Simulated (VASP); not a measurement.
# Run report: BeCr3, geometry relaxation (part 1 of 4)

BeCr3 (4 atoms in the cell), computed with Kohn-Sham DFT of a periodic cell, PBEsol, DFT+U, VASP PAW PBE potentials, recommended, spin-polarised (VASP 6.6.1).

The structure derives from a Materials Project entry. It belongs to a series of runs on one base structure; here: U = 6.

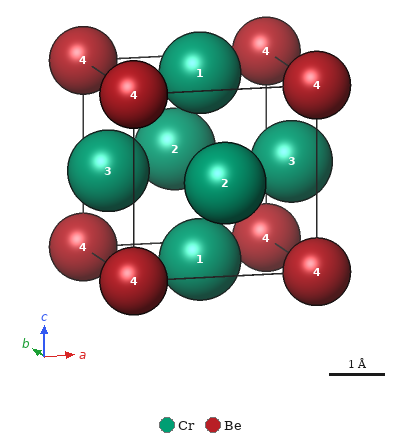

*The structure as given in the input (spheres-only view of the cell of the calculation, seen slightly off an axis; atoms are numbered from 1 in the order of the input).*

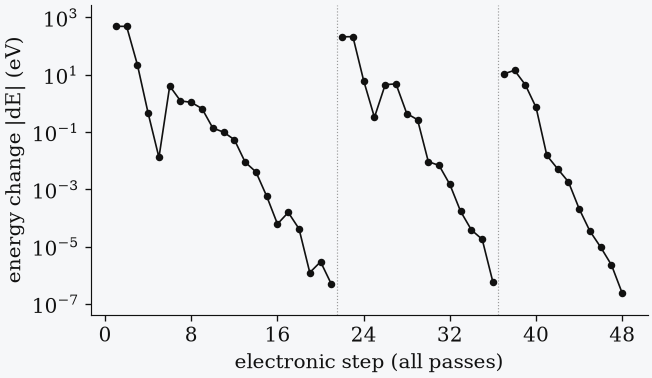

*Convergence of the self-consistent field: energy change |dE| against the electronic step. Each stretch between dotted lines is the SCF of one geometry step of a relaxation.*

The 3 ionic steps take 12 to 21 electronic steps each. The density is held fixed in the first few steps, and dE rises again when its update begins.

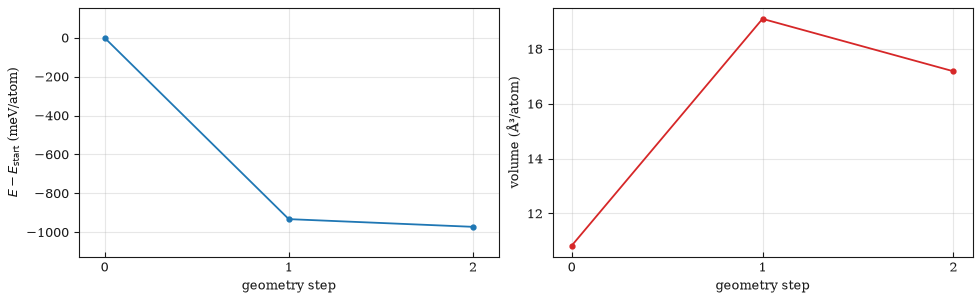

*Progress of the relaxation, step by step (steps are counted from 0).*

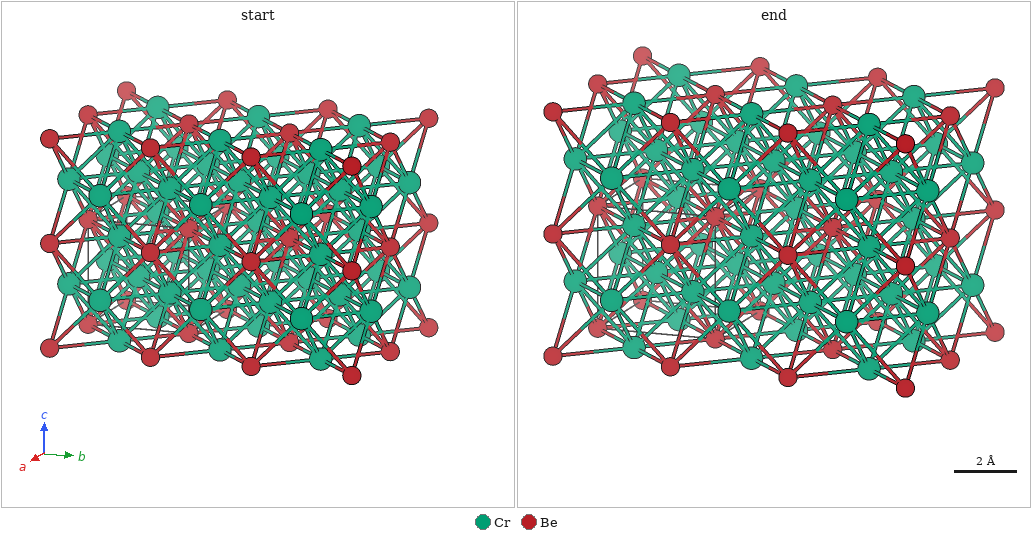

*Before (left) and after (right) the relaxation, at one scale (ball-and-stick view of the cell of the calculation, repeated 2 × 3 × 2, seen slightly off an axis).*

No atom moves by more than 0.005 Å relative to the cell. Cell: a = b = c 3.511 → 4.096 Å (+16.7 %). Volume +58.8 %. Among the contacts that change: Cr1–Be4 2.483 → 2.897 Å, Cr1–Cr2 2.483 → 2.897 Å. The space group stays Pm-3m (No. 221). Over 2 geometry steps the energy falls by 972 meV per atom. All forces vanish by symmetry, so only the cell relaxes. (Atoms are counted from 1 in the order of the input.)

The input that produced these results follows, with the program's output.

## INCAR
```
SYSTEM = BeCr3
ALGO = Normal
EDIFF = 1E-6
EDIFFG = -0.02
ENCUT = 600
GGA = PS
IBRION = 2
ISIF = 3
ISMEAR = -1
ISPIN = 2
LASPH = .TRUE.
LCHARG = .FALSE.
LDAU = .TRUE.
LDAUJ = 0 0
LDAUL = 2 -1
LDAUPRINT = 1
LDAUTYPE = 2
LDAUU = 6 0
LMAXMIX = 4
LORBIT = 11
LREAL = .FALSE.
LWAVE = .FALSE.
MAGMOM = 3 3 3 0
NELM = 150
NSW = 40
PREC = Accurate
SIGMA = 0.05
```

## KPOINTS
```
k-points
0
G
  6 6 6
  0 0 0
```

## POSCAR
```
BeCr3
1.0
    3.5112140000      0.0000000000      0.0000000000
    0.0000000000      3.5112140000      0.0000000000
    0.0000000000      0.0000000000      3.5112140000
Cr Be
3 1
Direct
    0.5000000000      0.5000000000      0.0000000000
    0.5000000000      0.0000000000      0.5000000000
    0.0000000000      0.5000000000      0.5000000000
    0.0000000000      0.0000000000      0.0000000000
```

Launched with:
```bash
mpirun -np 1 vasp_std > vasp.out
```

## OSZICAR
```
N       E                     dE             d eps       ncg     rms          rms(c)
DAV:   1     0.489684008979E+03    0.48968E+03   -0.23310E+04  2240   0.180E+03
DAV:   2     0.511568992487E+01   -0.48457E+03   -0.47115E+03  2244   0.519E+02
DAV:   3    -0.171382372691E+02   -0.22254E+02   -0.21243E+02  2504   0.128E+02
DAV:   4    -0.175861158331E+02   -0.44788E+00   -0.44522E+00  2404   0.178E+01
DAV:   5    -0.175990464592E+02   -0.12931E-01   -0.12929E-01  3004   0.281E+00    0.274E+01
DAV:   6    -0.135728915371E+02    0.40262E+01   -0.40703E+01  2344   0.547E+01    0.161E+01
DAV:   7    -0.147893960680E+02   -0.12165E+01   -0.34321E+00  2264   0.153E+01    0.709E+00
DAV:   8    -0.158745606602E+02   -0.10852E+01   -0.10616E+00  2372   0.737E+00    0.655E+00
DAV:   9    -0.165272232914E+02   -0.65266E+00   -0.71542E-01  2412   0.558E+00    0.447E+00
DAV:  10    -0.166646869696E+02   -0.13746E+00   -0.11447E+00  2572   0.839E+00    0.282E+00
DAV:  11    -0.167636458657E+02   -0.98959E-01   -0.36799E-01  2412   0.464E+00    0.191E+00
DAV:  12    -0.168175660015E+02   -0.53920E-01   -0.12669E-01  2540   0.342E+00    0.802E-01
DAV:  13    -0.168264677432E+02   -0.89017E-02   -0.21655E-02  2424   0.130E+00    0.361E-01
DAV:  14    -0.168305241848E+02   -0.40564E-02   -0.29502E-03  2636   0.398E-01    0.166E-01
DAV:  15    -0.168310982387E+02   -0.57405E-03   -0.67801E-04  2700   0.194E-01    0.101E-01
DAV:  16    -0.168311597728E+02   -0.61534E-04   -0.31763E-04  2600   0.138E-01    0.881E-02
DAV:  17    -0.168313161503E+02   -0.15638E-03   -0.11183E-04  2624   0.744E-02    0.488E-02
DAV:  18    -0.168313580056E+02   -0.41855E-04   -0.37987E-05  2596   0.467E-02    0.176E-02
DAV:  19    -0.168313592461E+02   -0.12406E-05   -0.13972E-05  2204   0.269E-02    0.960E-03
DAV:  20    -0.168313622105E+02   -0.29643E-05   -0.36298E-06  2052   0.202E-02    0.528E-03
DAV:  21    -0.168313627032E+02   -0.49271E-06   -0.11926E-06  1424   0.816E-03
   1 F= -.16831363E+02 E0= -.16821917E+02  d E =-.168314E+02  mag=    11.1889
       N       E                     dE             d eps       ncg     rms          rms(c)
DAV:   1    -0.226787468626E+03   -0.20996E+03   -0.45235E+03  2240   0.842E+02    0.201E+02
DAV:   2    -0.139314124526E+02    0.21286E+03   -0.68834E+02  2456   0.209E+02    0.159E+02
DAV:   3    -0.201228006679E+02   -0.61914E+01   -0.16977E+01  2380   0.299E+01    0.531E+01
DAV:   4    -0.204482912817E+02   -0.32549E+00   -0.26343E+00  2552   0.702E+00    0.406E+01
DAV:   5    -0.159456472654E+02    0.45026E+01   -0.18239E+01  2940   0.275E+01    0.200E+01
DAV:   6    -0.207174819190E+02   -0.47718E+01   -0.35233E+00  2528   0.117E+01    0.859E+00
DAV:   7    -0.202758088082E+02    0.44167E+00   -0.34014E+00  2752   0.141E+01    0.412E+00
DAV:   8    -0.205443701398E+02   -0.26856E+00   -0.23951E-01  2888   0.407E+00    0.102E+00
DAV:   9    -0.205536127937E+02   -0.92427E-02   -0.28242E-02  2584   0.115E+00    0.409E-01
DAV:  10    -0.205604235189E+02   -0.68107E-02   -0.38268E-03  2808   0.495E-01    0.322E-01
DAV:  11    -0.205619020647E+02   -0.14785E-02   -0.33926E-03  2628   0.381E-01    0.141E-01
DAV:  12    -0.205620714234E+02   -0.16936E-03   -0.37617E-04  2604   0.140E-01    0.804E-02
DAV:  13    -0.205621095617E+02   -0.38138E-04   -0.44825E-05  2588   0.487E-02    0.504E-02
DAV:  14    -0.205621275480E+02   -0.17986E-04   -0.66794E-05  2812   0.551E-02    0.700E-03
DAV:  15    -0.205621281156E+02   -0.56766E-06   -0.77012E-06  2280   0.166E-02
   2 F= -.20562128E+02 E0= -.20554096E+02  d E =-.373077E+01  mag=    14.1038
       N       E                     dE             d eps       ncg     rms          rms(c)
DAV:   1    -0.312169647946E+02   -0.10655E+02   -0.14229E+02  2472   0.115E+02    0.326E+01
DAV:   2    -0.170038165316E+02    0.14213E+02   -0.78075E+01  2624   0.785E+01    0.263E+01
DAV:   3    -0.214655670032E+02   -0.44618E+01   -0.72343E+00  2568   0.191E+01    0.614E+00
DAV:   4    -0.207427019079E+02    0.72287E+00   -0.27953E+00  2648   0.127E+01    0.319E+00
DAV:   5    -0.207274737962E+02    0.15228E-01   -0.27850E-01  2592   0.299E+00    0.188E+00
DAV:   6    -0.207222761409E+02    0.51977E-02   -0.45510E-02  2604   0.969E-01    0.942E-01
DAV:   7    -0.207204495312E+02    0.18266E-02   -0.18967E-02  2572   0.883E-01    0.322E-01
DAV:   8    -0.207206585486E+02   -0.20902E-03   -0.45557E-03  2456   0.537E-01    0.108E-01
DAV:   9    -0.207206931934E+02   -0.34645E-04   -0.60905E-04  2844   0.159E-01    0.549E-02
DAV:  10    -0.207207027231E+02   -0.95297E-05   -0.10713E-04  2652   0.717E-02    0.305E-02
DAV:  11    -0.207207050059E+02   -0.22828E-05   -0.15090E-05  2288   0.280E-02    0.753E-03
DAV:  12    -0.207207052408E+02   -0.23483E-06   -0.54356E-06  2320   0.144E-02
   3 F= -.20720705E+02 E0= -.20714504E+02  d E =-.388934E+01  mag=    13.9814
```

## Parts of OUTCAR
```
SYSTEM = BeCr3
   EDIFF = 1E-6
   EDIFFG = -0.02
   ENCUT = 600
   GGA = PS
   IBRION = 2
   ISIF = 3
   ISMEAR = -1
   ISPIN = 2
   LASPH = .TRUE.
   LORBIT = 11
   LREAL = .FALSE.
   NELM = 150
   NSW = 40
   PREC = Accurate

 ion  position               nearest neighbor table
   1  0.500  0.500  0.000-   2 2.48   3 2.48   4 2.48   2 2.48   3 2.48   2 2.48   4 2.48   2 2.48
                             3 2.48   4 2.48   3 2.48   4 2.48
   2  0.500  0.000  0.500-   1 2.48   3 2.48   4 2.48   1 2.48   4 2.48   1 2.48   3 2.48   1 2.48
                             3 2.48   4 2.48   4 2.48   3 2.48
   3  0.000  0.500  0.500-   1 2.48   2 2.48   4 2.48   1 2.48   4 2.48   2 2.48   4 2.48   4 2.48
                             1 2.48   2 2.48   1 2.48   2 2.48
   4  0.000  0.000  0.000-   1 2.48   2 2.48   3 2.48   2 2.48   3 2.48   1 2.48   3 2.48   3 2.48
                             1 2.48   2 2.48   2 2.48   1 2.48

  LATTYP: Found a simple cubic cell.
 ALAT       =     3.5112140000

  Lattice vectors:

 A1 = (   3.5112140000,   0.0000000000,   0.0000000000)
 A2 = (   0.0000000000,   3.5112140000,   0.0000000000)
 A3 = (   0.0000000000,   0.0000000000,   3.5112140000)

Analysis of symmetry for initial positions (statically):
=====================================================================
 Subroutine PRICEL returns:
 Original cell was already a primitive cell.

 Routine SETGRP: Setting up the symmetry group for a
 simple cubic supercell.

 Subroutine GETGRP returns: Found 48 space group operations
 (whereof 48 operations were pure point group operations)
 out of a pool of 48 trial point group operations.

The static configuration has the point symmetry O_h .

Analysis of symmetry for dynamics (positions and initial velocities):
=====================================================================
 Subroutine PRICEL returns:
 Original cell was already a primitive cell.

 Routine SETGRP: Setting up the symmetry group for a
 simple cubic supercell.

 Subroutine GETGRP returns: Found 48 space group operations
 (whereof 48 operations were pure point group operations)
 out of a pool of 48 trial point group operations.

The dynamic configuration has the point symmetry O_h .

Analysis of structural, dynamic, and magnetic symmetry:
=====================================================================
 Subroutine PRICEL returns:
 Original cell was already a primitive cell.

 Routine SETGRP: Setting up the symmetry group for a
 simple cubic supercell.

 Subroutine GETGRP returns: Found 48 space group operations
 (whereof 48 operations were pure point group operations)
 out of a pool of 48 trial point group operations.

The overall configuration has the point symmetry O_h .

 Subroutine INISYM returns: Found 48 space group operations
 (whereof 48 operations are pure point group operations),
 and found     1 'primitive' translations

----------------------------------------------------------------------------------------

                                     Primitive cell

  volume of cell :      43.2884

  direct lattice vectors                    reciprocal lattice vectors
     3.511214000  0.000000000  0.000000000     0.284801781  0.000000000  0.000000000
     0.000000000  3.511214000  0.000000000     0.000000000  0.284801781  0.000000000
     0.000000000  0.000000000  3.511214000     0.000000000  0.000000000  0.284801781

  length of vectors
     3.511214000  3.511214000  3.511214000     0.284801781  0.284801781  0.284801781

  position of ions in fractional coordinates (direct lattice)
     0.500000000  0.500000000  0.000000000
     0.500000000  0.000000000  0.500000000
     0.000000000  0.500000000  0.500000000
     0.000000000  0.000000000  0.000000000

  ion indices of the primitive-cell ions
   primitive index   ion index
                 1           1
                 2           2
                 3           3
                 4           4

----------------------------------------------------------------------------------------

 KPOINTS: k-points

Automatic generation of k-mesh.
 Grid dimensions read from file:
 generate k-points for:    6    6    6

 Generating k-lattice:

  Cartesian coordinates                     Fractional coordinates (reciprocal lattice)
     0.047466963  0.000000000  0.000000000     0.166666667  0.000000000  0.000000000
     0.000000000  0.047466963  0.000000000     0.000000000  0.166666667  0.000000000
     0.000000000  0.000000000  0.047466963     0.000000000  0.000000000  0.166666667

  Length of vectors
     0.047466963  0.047466963  0.047466963

  Shift w.r.t. Gamma in fractional coordinates (k-lattice)
     0.000000000  0.000000000  0.000000000

 Subroutine IBZKPT returns following result:
 ===========================================

 Found     20 irreducible k-points:

 Following reciprocal coordinates:
            Coordinates               Weight
  0.000000  0.000000  0.000000      1.000000
  0.166667  0.000000  0.000000      6.000000
  0.333333  0.000000  0.000000      6.000000
  0.500000  0.000000  0.000000      3.000000
  0.166667  0.166667  0.000000     12.000000
  0.333333  0.166667  0.000000     24.000000
  0.500000  0.166667  0.000000     12.000000
  0.333333  0.333333  0.000000     12.000000
  0.500000  0.333333  0.000000     12.000000
  0.500000  0.500000  0.000000      3.000000
  0.166667  0.166667  0.166667      8.000000
  0.333333  0.166667  0.166667     24.000000
  0.500000  0.166667  0.166667     12.000000
  0.333333  0.333333  0.166667     24.000000
  0.500000  0.333333  0.166667     24.000000
  0.500000  0.500000  0.166667      6.000000
  0.333333  0.333333  0.333333      8.000000
  0.500000  0.333333  0.333333     12.000000
  0.500000  0.500000  0.333333      6.000000
  0.500000  0.500000  0.500000      1.000000
   k-points           NKPTS =     20   k-points in BZ     NKDIM =     20   number of bands    NBANDS=     28
   number of dos      NEDOS =    301   number of ions     NIONS =      4
   total plane-waves  NPLWV =  21952
   dimension x,y,z NGX =    28 NGY =   28 NGZ =   28
   dimension x,y,z NGXF=    56 NGYF=   56 NGZF=   56
   ions per type =               3   1
   NGX,Y,Z   is equivalent  to a cutoff of  13.26, 13.26, 13.26 a.u.
   NGXF,Y,Z  is equivalent  to a cutoff of  26.51, 26.51, 26.51 a.u.
 SYSTEM =  BeCr3
   PREC   = accura    normal or accurate (medium, high low for compatibility)
   ISTART =      0    job   : 0-new  1-cont  2-samecut
   ICHARG =      2    charge: 1-file 2-atom 10-const
   ISPIN  =      2    spin polarized calculation?
   LNONCOLLINEAR =      F non collinear calculations
   LSORBIT =      F    spin-orbit coupling
   LASPH  =      T    aspherical Exc in radial PAW
   ENCUT  =  600.0 eV  44.10 Ry    6.64 a.u.   7.01  7.01  7.01*2*pi/ulx,y,z
   NELM   =    150;   NELMIN=  2; NELMDL= -5     # of ELM steps
   EDIFF  = 0.1E-05   stopping-criterion for ELM
   LREAL  =      F    real-space projection
   EDIFFG = -.2E-01   stopping-criterion for IOM
   NSW    =     40    number of steps for IOM
   IBRION =      2    ionic relax: 0-MD 1-quasi-New 2-CG
   NFREE  =      1    steps in history (QN), initial steepest desc. (CG)
   ISIF   =      3    stress and relaxation
   ISYM   =      2    0-nonsym 1-usesym 2-fastsym
   POTIM  = 0.5000    time-step for ionic-motion
   TEBEG  =    0.0;   TEEND  =   0.0 temperature during run
   PSTRESS=    0.0 pullay stress
   NELECT =      38.0000    total number of electrons
   NUPDOWN=      -1.0000    fix difference up-down
   EMIN   =  10.00;   EMAX   =-10.00  energy-range for DOS
   EFERMI =   0.00;   METHOD = LEGACY
   ISMEAR =    -1;   SIGMA  =   0.05  broadening in eV -4-tet -1-fermi 0-gaus
   EFERMI_NEDOS =   21; number of points for ismear=-14 and -15
   IALGO  =     38    algorithm
   IMIX   =      4    mixing-type and parameters
     AMIX     =   0.40;   BMIX     =  1.00
     AMIX_MAG =   1.60;   BMIX_MAG =  1.00
  volume/ion in A,a.u.               =      10.82        73.03
  Fermi-wavevector in a.u.,A,eV,Ry     =   1.567516  2.962176 33.430975  2.457107
  Thomas-Fermi vector in A             =   2.669684
   LORBIT       =     11    0 simple, 1 ext, 2 COOP (PROOUT), +10 PAW based schemes
 LDA+U is selected, type is set to LDAUTYPE =  2
   angular momentum for each species LDAUL =     2   -1
   U (eV)           for each species LDAUU =   6.0  0.0
   J (eV)           for each species LDAUJ =   0.0  0.0
   GGA     = PS    functional components
   LHFCALC =     F    Hartree Fock is set to
   AEXX    =    0.0000 exact exchange contribution
   IVDW    =     0    specifies the selected vdW correction
   LEPSILON=     F    determine dielectric tensor
   LRPA    =     F    only Hartree local field effects (RPA)
 conjugate gradient relaxation of ions
 spin polarized calculation
  energy-cutoff  :      600.00
  volume of cell :       43.29
 maximum number of plane-waves:      1472
   NGX = 15   NGY = 15   NGZ = 15

--------------------------------------- Ionic step        1  -------------------------------------------

 number of electron      37.9999984 magnetization       8.5781036

 number of electron      37.9999984 magnetization      11.1900027

 Free energy of the ion-electron system (eV)
  ---------------------------------------------------
  ext. energy  EPLUGINS =         0.00000000
  ---------------------------------------------------
  free energy    TOTEN  =       -16.83136270 eV

  energy without entropy =      -16.81247213  energy(sigma->0) =      -16.82191742

 E-fermi :  10.0203     XC(G=0): -12.9001

 val. band max:        9.9993378740   @ k =   0.1667   0.0000   0.0000
 cond. band min:      10.0230609802   @ k =   0.5000   0.5000   0.0000
 fundamental gap:      0.0237231062
 Fermi energy:        10.0202729121

 spin component 1

 k-point     1 :       0.0000    0.0000    0.0000
  band No.  band energies     occupation
      1     -33.7370      1.00000
      2     -33.7370      1.00000
      3     -33.7370      1.00000
      4     -33.1517      1.00000
      5     -33.1517      1.00000
      6     -33.1517      1.00000
      7     -32.9465      1.00000
      8     -32.9465      1.00000
      9     -32.9465      1.00000
     10       0.9672      1.00000
     11       2.2074      1.00000
     12       4.6645      1.00000
     13       4.6645      1.00000
     14       4.7975      1.00000
     15       4.7975      1.00000
     16       4.7975      1.00000
     17       8.0626      1.00000
     18       8.0626      1.00000
     19       8.0626      1.00000
     20       8.7504      1.00000
     21       8.7504      1.00000
     22      10.0669      0.28255
     23      11.0429      0.00000
     24      11.0429      0.00000
     25      11.0429      0.00000
     26      11.3695      0.00000
     27      11.3695      0.00000
     28      11.3695      0.00000
```

(Continued in part 2 of 4.)

The PBEsol+U cell relaxation behind this (4 atoms in its input) took 78 s on one MPI rank of Intel Xeon 6975P-C (Granite Rapids). The host was shared with other jobs, which can slow a run.

Follow-up:

The output of the VASP run above holds a warning:

```
Your highest band is occupied at some k-points! Unless you are
performing a calculation for an insulator or semiconductor, without
unoccupied bands, you have included TOO FEW BANDS!! Please increase
the parameter NBANDS in file INCAR to ensure that the highest band
is unoccupied at all k-points. It is always recommended to include
a few unoccupied bands to accelerate the convergence of
molecular-dynamics runs (even for insulators or semiconductors),
since the presence of unoccupied bands improves wavefunction
prediction and helps to suppress 'band-crossings'.
```

With 28 bands the highest one wasn't always empty. A run without an empty band can't tell whether further states should be occupied, and if they should, its results are off.

So the calculation was run again with this line in the INCAR, all else as before:

```
NBANDS = 40
```

The warning no longer appears.

|  | first run | second run |
| --- | --- | --- |
| energy per atom, σ → 0 (eV) | -5.1786 | -5.1786 |
| relaxed length of the first cell vector (Å) | 4.096 | 4.096 |

Here the values hardly move, which could only be known by checking.

Both runs used VASP 6.6.1, the later one in a build with local bug fixes. The second took 190 s on one core of an Intel Xeon Platinum 8375C, on a shared host.
